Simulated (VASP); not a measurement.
# Geometry relaxation of Ti (part 2 of 3)

Ti (P6₃/mmc, 2 atoms in the cell); Kohn-Sham DFT of a periodic cell, PBE, VASP PAW PBE potentials, recommended, no spin polarisation (VASP 6.6.1); cutoff 200 eV, 18×18×10 k-mesh, Gaussian smearing of 0.1 eV. The structure derives from an entry of the Crystallography Open Database.

Geometry of the input (Å; fractional positions):
```
2.8029  0.0000  -0.0000
-1.4014  2.4274  -0.0000
-0.0000  0.0000  4.4288
Ti 0.3333  0.6667  0.2500
Ti 0.6667  0.3333  0.7500
```

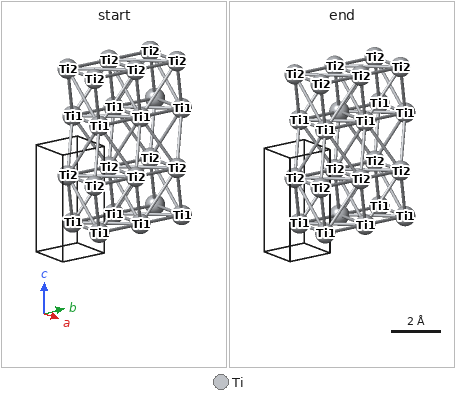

Fig. 1: Before (left) and after (right) the relaxation, at one scale (ball-and-stick view of the cell of the calculation, repeated 2 × 3 × 2, seen slightly off an axis). The atoms keep their places relative to the cell (all moves are under 0.005 Å). The volume changes by −9.0 %, with a = b 2.803 → 2.716 Å (−3.1 %), c 4.429 → 4.291 Å (−3.1 %). Among the contacts that change: Ti1–Ti1 2.803 → 2.716 Å, Ti1–Ti2 2.743 → 2.657 Å. The space group stays P6_3/mmc (No. 194). The energy falls by 156 meV per atom in 14 geometry steps. All forces vanish by symmetry, so only the cell relaxes. (Atoms are counted from 1 in the order of the input.)

**Parts of OUTCAR**
```
PREC = Accurate
   ENCUT = 200
   EDIFF = 1E-7
   ISMEAR = 0
   LREAL = False
   LASPH = True
   NELM = 80
   ISIF = 3
   GGA = PE
   IBRION = 2
   NSW = 80
   EDIFFG = -0.002

 ion  position               nearest neighbor table
   1  0.333  0.667  0.250-   2 2.74   2 2.74   2 2.74   2 2.74   2 2.74   2 2.74
   2  0.667  0.333  0.750-   1 2.74   1 2.74   1 2.74   1 2.74   1 2.74   1 2.74

  LATTYP: Found a hexagonal cell.
 ALAT       =     2.8028905237
 C/A-ratio  =     1.5800816750

  Lattice vectors:

 A1 = (   2.8028905237,   0.0000000000,   0.0000000000)
 A2 = (  -1.4014452619,   2.4273743966,   0.0000000000)
 A3 = (   0.0000000000,   0.0000000000,   4.4287959534)

Analysis of symmetry for initial positions (statically):
=====================================================================
 Subroutine PRICEL returns:
 Original cell was already a primitive cell.

 Routine SETGRP: Setting up the symmetry group for a
 hexagonal supercell.

 Subroutine GETGRP returns: Found 24 space group operations
 (whereof 12 operations were pure point group operations)
 out of a pool of 24 trial point group operations.

The static configuration has the point symmetry D_3d.
 The point group associated with its full space group is D_6h.

Analysis of symmetry for dynamics (positions and initial velocities):
=====================================================================
 Subroutine PRICEL returns:
 Original cell was already a primitive cell.

 Routine SETGRP: Setting up the symmetry group for a
 hexagonal supercell.

 Subroutine GETGRP returns: Found 24 space group operations
 (whereof 12 operations were pure point group operations)
 out of a pool of 24 trial point group operations.

The dynamic configuration has the point symmetry D_3d.
 The point group associated with its full space group is D_6h.

 Subroutine INISYM returns: Found 24 space group operations
 (whereof 12 operations are pure point group operations),
 and found     1 'primitive' translations

----------------------------------------------------------------------------------------

                                     Primitive cell

  volume of cell :      30.1320

  direct lattice vectors                    reciprocal lattice vectors
     2.802890524  0.000000000  0.000000000     0.356774548  0.205983881  0.000000000
    -1.401445262  2.427374397  0.000000000     0.000000000  0.411967763  0.000000000
     0.000000000  0.000000000  4.428795953     0.000000000  0.000000000  0.225795004

  length of vectors
     2.802890524  2.802890523  4.428795953     0.411967763  0.411967763  0.225795004

  position of ions in fractional coordinates (direct lattice)
     0.333333330  0.666666670  0.250000000
     0.666666670  0.333333330  0.750000000

  ion indices of the primitive-cell ions
   primitive index   ion index
                 1           1
                 2           2

----------------------------------------------------------------------------------------

 KPOINTS: Automatic mesh

Automatic generation of k-mesh.
 Grid dimensions read from file:
 generate k-points for:   18   18   10

 Generating k-lattice:

  Cartesian coordinates                     Fractional coordinates (reciprocal lattice)
     0.019820808  0.011443549  0.000000000     0.055555556 -0.000000000  0.000000000
     0.000000000  0.022887098  0.000000000     0.000000000  0.055555556  0.000000000
     0.000000000  0.000000000  0.022579500     0.000000000  0.000000000  0.100000000

  Length of vectors
     0.022887098  0.022887098  0.022579500

  Shift w.r.t. Gamma in fractional coordinates (k-lattice)
     0.000000000  0.000000000  0.000000000

 Subroutine IBZKPT returns following result:
 ===========================================

 Found    222 irreducible k-points:

 Following reciprocal coordinates:
            Coordinates               Weight
  0.000000  0.000000  0.000000      1.000000
  0.055556 -0.000000  0.000000      6.000000
  0.111111 -0.000000  0.000000      6.000000
  0.166667 -0.000000  0.000000      6.000000
  0.222222  0.000000  0.000000      6.000000
  0.277778 -0.000000  0.000000      6.000000
  0.333333 -0.000000  0.000000      6.000000
  0.388889 -0.000000  0.000000      6.000000
  0.444444  0.000000  0.000000      6.000000
  0.500000  0.000000  0.000000      3.000000
  0.055556  0.055556  0.000000      6.000000
  0.111111  0.055556  0.000000     12.000000
  0.166667  0.055556  0.000000     12.000000
  0.222222  0.055556  0.000000     12.000000
  0.277778  0.055556  0.000000     12.000000
  0.333333  0.055556  0.000000     12.000000
  0.388889  0.055556  0.000000     12.000000
  0.444444  0.055556  0.000000     12.000000
  0.111111  0.111111  0.000000      6.000000
  0.166667  0.111111  0.000000     12.000000
  0.222222  0.111111  0.000000     12.000000
  0.277778  0.111111  0.000000     12.000000
  0.333333  0.111111  0.000000     12.000000
  0.388889  0.111111  0.000000     12.000000
 [... further k-points ...]
   k-points           NKPTS =    222   k-points in BZ     NKDIM =    222   number of bands    NBANDS=     16
   number of dos      NEDOS =    301   number of ions     NIONS =      2
   total plane-waves  NPLWV =   3920
   dimension x,y,z NGX =    14 NGY =   14 NGZ =   20
   dimension x,y,z NGXF=    28 NGYF=   28 NGZF=   40
   ions per type =               2
   NGX,Y,Z   is equivalent  to a cutoff of   8.30,  8.30,  7.51 a.u.
   NGXF,Y,Z  is equivalent  to a cutoff of  16.61, 16.61, 15.02 a.u.
 SYSTEM =  unknown system
   PREC   = accura    normal or accurate (medium, high low for compatibility)
   ISTART =      0    job   : 0-new  1-cont  2-samecut
   ICHARG =      2    charge: 1-file 2-atom 10-const
   ISPIN  =      1    spin polarized calculation?
   LNONCOLLINEAR =      F non collinear calculations
   LSORBIT =      F    spin-orbit coupling
   LASPH  =      T    aspherical Exc in radial PAW
   ENCUT  =  200.0 eV  14.70 Ry    3.83 a.u.   3.23  3.23  5.11*2*pi/ulx,y,z
   NELM   =     80;   NELMIN=  2; NELMDL= -5     # of ELM steps
   EDIFF  = 0.1E-06   stopping-criterion for ELM
   LREAL  =      F    real-space projection
   EDIFFG = -.2E-02   stopping-criterion for IOM
   NSW    =     80    number of steps for IOM
   IBRION =      2    ionic relax: 0-MD 1-quasi-New 2-CG
   NFREE  =      1    steps in history (QN), initial steepest desc. (CG)
   ISIF   =      3    stress and relaxation
   ISYM   =      2    0-nonsym 1-usesym 2-fastsym
   POTIM  = 0.5000    time-step for ionic-motion
   TEBEG  =    0.0;   TEEND  =   0.0 temperature during run
   PSTRESS=    0.0 pullay stress
   NELECT =      24.0000    total number of electrons
   NUPDOWN=      -1.0000    fix difference up-down
   EMIN   =  10.00;   EMAX   =-10.00  energy-range for DOS
   EFERMI =   0.00;   METHOD = LEGACY
   ISMEAR =     0;   SIGMA  =   0.10  broadening in eV -4-tet -1-fermi 0-gaus
   EFERMI_NEDOS =   21; number of points for ismear=-14 and -15
   IALGO  =     38    algorithm
   IMIX   =      4    mixing-type and parameters
     AMIX     =   0.40;   BMIX     =  1.00
     AMIX_MAG =   1.60;   BMIX_MAG =  1.00
  volume/ion in A,a.u.               =      15.07       101.67
  Fermi-wavevector in a.u.,A,eV,Ry     =   1.517525  2.867706 31.332594  2.302881
  Thomas-Fermi vector in A             =   2.626768
   LORBIT       =      0    0 simple, 1 ext, 2 COOP (PROOUT), +10 PAW based schemes
   GGA     = PE    functional components
   LHFCALC =     F    Hartree Fock is set to
   AEXX    =    0.0000 exact exchange contribution
   IVDW    =     0    specifies the selected vdW correction
   LEPSILON=     F    determine dielectric tensor
   LRPA    =     F    only Hartree local field effects (RPA)
 conjugate gradient relaxation of ions
 non-spin polarized calculation
 Gauss-broadening in eV      SIGMA  =   0.10
  energy-cutoff  :      200.00
  volume of cell :       30.13
 maximum number of plane-waves:       214
 NGX is ok and might be reduce to    14
   NGX =  7   NGY =  7   NGZ = 11

--------------------------------------- Ionic step        1  -------------------------------------------

 number of electron      24.0000026 magnetization

 Free energy of the ion-electron system (eV)
  ---------------------------------------------------
  ext. energy  EPLUGINS =         0.00000000
  ---------------------------------------------------
  free energy    TOTEN  =       -14.78105765 eV

  energy without entropy =      -14.77209152  energy(sigma->0) =      -14.77657459

 E-fermi :   9.9821     XC(G=0): -12.1911

 val. band max:        9.9815650404   @ k =   0.0000   0.0000   0.5000
 cond. band min:      10.0005234241   @ k =   0.1111   0.0556   0.0000
 fundamental gap:      0.0189583837
 Fermi energy:         9.9820875488

 k-point     1 :       0.0000    0.0000    0.0000
  band No.  band energies     occupation
      1     -46.9711      2.00000
      2     -46.7020      2.00000
      3     -23.7150      2.00000
      4     -22.7475      2.00000
      5     -22.7475      2.00000
      6     -22.6276      2.00000
      7     -22.6052      2.00000
      8     -22.6052      2.00000
      9       3.8367      2.00000
     10       7.1095      2.00000
     11      10.8439      0.00000
     12      10.8439      0.00000
     13      10.9930      0.00000
     14      11.2267      0.00000
     15      11.3607      0.00000
     16      11.3607      0.00000

 k-point     2 :       0.0556   -0.0000    0.0000
  band No.  band energies     occupation
      1     -46.9503      2.00000
      2     -46.6973      2.00000
      3     -23.7040      2.00000
      4     -22.7671      2.00000
      5     -22.7539      2.00000
      6     -22.6258      2.00000
      7     -22.6245      2.00000
      8     -22.6068      2.00000
      9       4.0439      2.00000
     10       7.1886      2.00000
     11      10.6343      0.00000
     12      10.9213      0.00000
     13      10.9827      0.00000
     14      11.1929      0.00000
     15      11.3163      0.00000
     16      11.4427      0.00000

 k-point     3 :       0.1111   -0.0000    0.0000
  band No.  band energies     occupation
      1     -46.9307      2.00000
      2     -46.7120      2.00000
      3     -23.6756      2.00000
      4     -22.8369      2.00000
      5     -22.7788      2.00000
      6     -22.6876      2.00000
      7     -22.6409      2.00000
      8     -22.6147      2.00000
      9       4.3446      2.00000
     10       7.3303      2.00000
     11      10.2824      0.00002
     12      10.4102      0.00000
     13      11.0485      0.00000
     14      11.1947      0.00000
     15      11.4533      0.00000
     16      11.5834      0.00000

 k-point     4 :       0.1667   -0.0000    0.0000
  band No.  band energies     occupation
      1     -46.8980      2.00000
      2     -46.6936      2.00000
      3     -23.6260      2.00000
      4     -22.9318      2.00000
      5     -22.8067      2.00000
      6     -22.7773      2.00000
      7     -22.6635      2.00000
      8     -22.6263      2.00000
      9       4.8357      2.00000
     10       7.6558      2.00000
     11       9.7908      1.99317
     12       9.9226      1.60000
     13      11.0215      0.00000
     14      11.3713      0.00000
     15      11.4296      0.00000
     16      11.4983      0.00000

 k-point     5 :       0.2222    0.0000    0.0000
  band No.  band energies     occupation
      1     -46.8579      2.00000
      2     -46.6787      2.00000
      3     -23.5606      2.00000
      4     -23.0498      2.00000
      5     -22.8952      2.00000
      6     -22.8416      2.00000
      7     -22.6866      2.00000
      8     -22.6383      2.00000
      9       5.4698      2.00000
     10       7.9390      2.00000
     11       9.2093      2.00000
     12       9.6002      2.00000
     13      10.8573      0.00000
     14      11.2516      0.00000
     15      11.3145      0.00000
     16      11.9277      0.00000

 [... the levels of 18 k-points are left out ...]

 k-point    24 :       0.3889    0.1111    0.0000
  band No.  band energies     occupation
      1     -46.7566      2.00000
      2     -46.7010      2.00000
      3     -23.4431      2.00000
      4     -23.2562      2.00000
      5     -23.2499      2.00000
      6     -23.0092      2.00000
      7     -22.8909      2.00000
      8     -22.7583      2.00000
      9       7.5294      2.00000
     10       7.7787      2.00000
     11       7.8277      2.00000
     12       9.2412      2.00000
     13      10.3463      0.00000
     14      10.6880      0.00000
     15      11.3465      0.00000
     16      13.6154      0.00000

 [... further k-points ...]

------------------------ aborting loop because EDIFF is reached ----------------------------------------

  FORCE on cell =-STRESS in cart. coord.  units (eV):
  Direction    XX          YY          ZZ          XY          YZ          ZX
  --------------------------------------------------------------------------------------
  -------------------------------------------------------------------------------------
  Total       -6.6860011     -6.6860011     -6.8012055      0.0000000      0.0000000      0.0000000
  in kB     -355.5072443   -355.5072440   -361.6328777      0.0000000      0.0000000      0.0000000
  external PRESSURE =    -357.5491220 kB  Pullay stress =       0.0000000 kB

 VOLUME and BASIS-vectors are now :
 -----------------------------------------------------------------------------
  energy-cutoff  :      200.00
  volume of cell :       30.13
      direct lattice vectors                 reciprocal lattice vectors
     2.802890524  0.000000000  0.000000000     0.356774548  0.205983881  0.000000000
    -1.401445262  2.427374397  0.000000000     0.000000000  0.411967763  0.000000000
     0.000000000  0.000000000  4.428795953     0.000000000  0.000000000  0.225795004

 POSITION                                       TOTAL-FORCE (eV/Angst)
 -----------------------------------------------------------------------------------
     -0.00000      1.61825      1.10720        -0.000000      0.000000      0.000000
      1.40145      0.80912      3.32160         0.000000     -0.000000      0.000000
 -----------------------------------------------------------------------------------
    total drift:                               -0.000008      0.000005     -0.000000

  FREE ENERGIE OF THE ION-ELECTRON SYSTEM (eV)
  ---------------------------------------------------
  free  energy   TOTEN  =       -14.7810576500 eV

  energy  without entropy=      -14.7720915231  energy(sigma->0) =      -14.77657459

--------------------------------------- Ionic step        2  -------------------------------------------

 number of electron      24.0000016 magnetization

------------------------ aborting loop because EDIFF is reached ----------------------------------------

  FORCE on cell =-STRESS in cart. coord.  units (eV):
  Direction    XX          YY          ZZ          XY          YZ          ZX
  --------------------------------------------------------------------------------------
  -------------------------------------------------------------------------------------
  Total       22.8119337     22.8119337     25.7792054     -0.0000000     -0.0000000     -0.0000000
  in kB     2062.6568834   2062.6568824   2330.9578235     -0.0000000     -0.0000000     -0.0000000
  external PRESSURE =    2152.0905298 kB  Pullay stress =       0.0000000 kB

 VOLUME and BASIS-vectors are now :
 -----------------------------------------------------------------------------
  energy-cutoff  :      200.00
  volume of cell :       17.72
      direct lattice vectors                 reciprocal lattice vectors
     2.350853737  0.000000000  0.000000000     0.425377378  0.245591744 -0.000000000
    -1.175426869  2.035899057 -0.000000000    -0.000000000  0.491183488 -0.000000000
     0.000000000  0.000000000  3.702233807    -0.000000000  0.000000000  0.270107198

 POSITION                                       TOTAL-FORCE (eV/Angst)
 -----------------------------------------------------------------------------------
     -0.00000      1.35727      0.92556         0.000000      0.000000     -0.000000
      1.17543      0.67863      2.77668        -0.000000     -0.000000      0.000000
 -----------------------------------------------------------------------------------
    total drift:                               -0.000008      0.000004     -0.000000

  FREE ENERGIE OF THE ION-ELECTRON SYSTEM (eV)
  ---------------------------------------------------
  free  energy   TOTEN  =        -9.5312803288 eV

  energy  without entropy=       -9.5220099720  energy(sigma->0) =       -9.52664515
```

(Continued in part 3 of 3.)

Cost: the PBE cell relaxation behind this (2 atoms in its input) needed 2 min on one MPI rank of Intel Xeon 6975P-C (Granite Rapids). Launch command: `mpirun -np 1 vasp_std > vasp.out`. The host was shared, so the time is rough.

Refining the calculation:

There is a fault in the input of the VASP run above. ENCUT = 200 eV lies below the default cutoff (ENMAX) of the Ti_sv potential. An incomplete basis shows most in the stress, where it acts as a false pressure (Pulay stress), and so also in a relaxed cell. The usual choice for stresses is about 1.3 times the largest ENMAX.

The run was repeated with this line in the INCAR, and nothing else changed:

```
ENCUT = 360
```

|  | first run | second run |
| --- | --- | --- |
| relaxed volume per atom (Å³) | 13.71 | 17.29 |
| relaxed length of the first cell vector (Å) | 2.716 | 2.932 |
| relaxed length of the third cell vector (Å) | 4.291 | 4.643 |

With the change the relaxed volume per atom grows by 3.58 Å³ (26 %). As far as this setting goes, the second run's values are the better ones. But the second run ends far from its input cell, whose plane waves it kept, so it should be relaxed again from there. The other settings and the input cell are as before, and weren't tested.

Both runs used VASP 6.6.1, the later one in a build with local bug fixes that don't change this comparison. The second took 169 s on one core of an Intel Xeon 6975P-C, on a shared host.
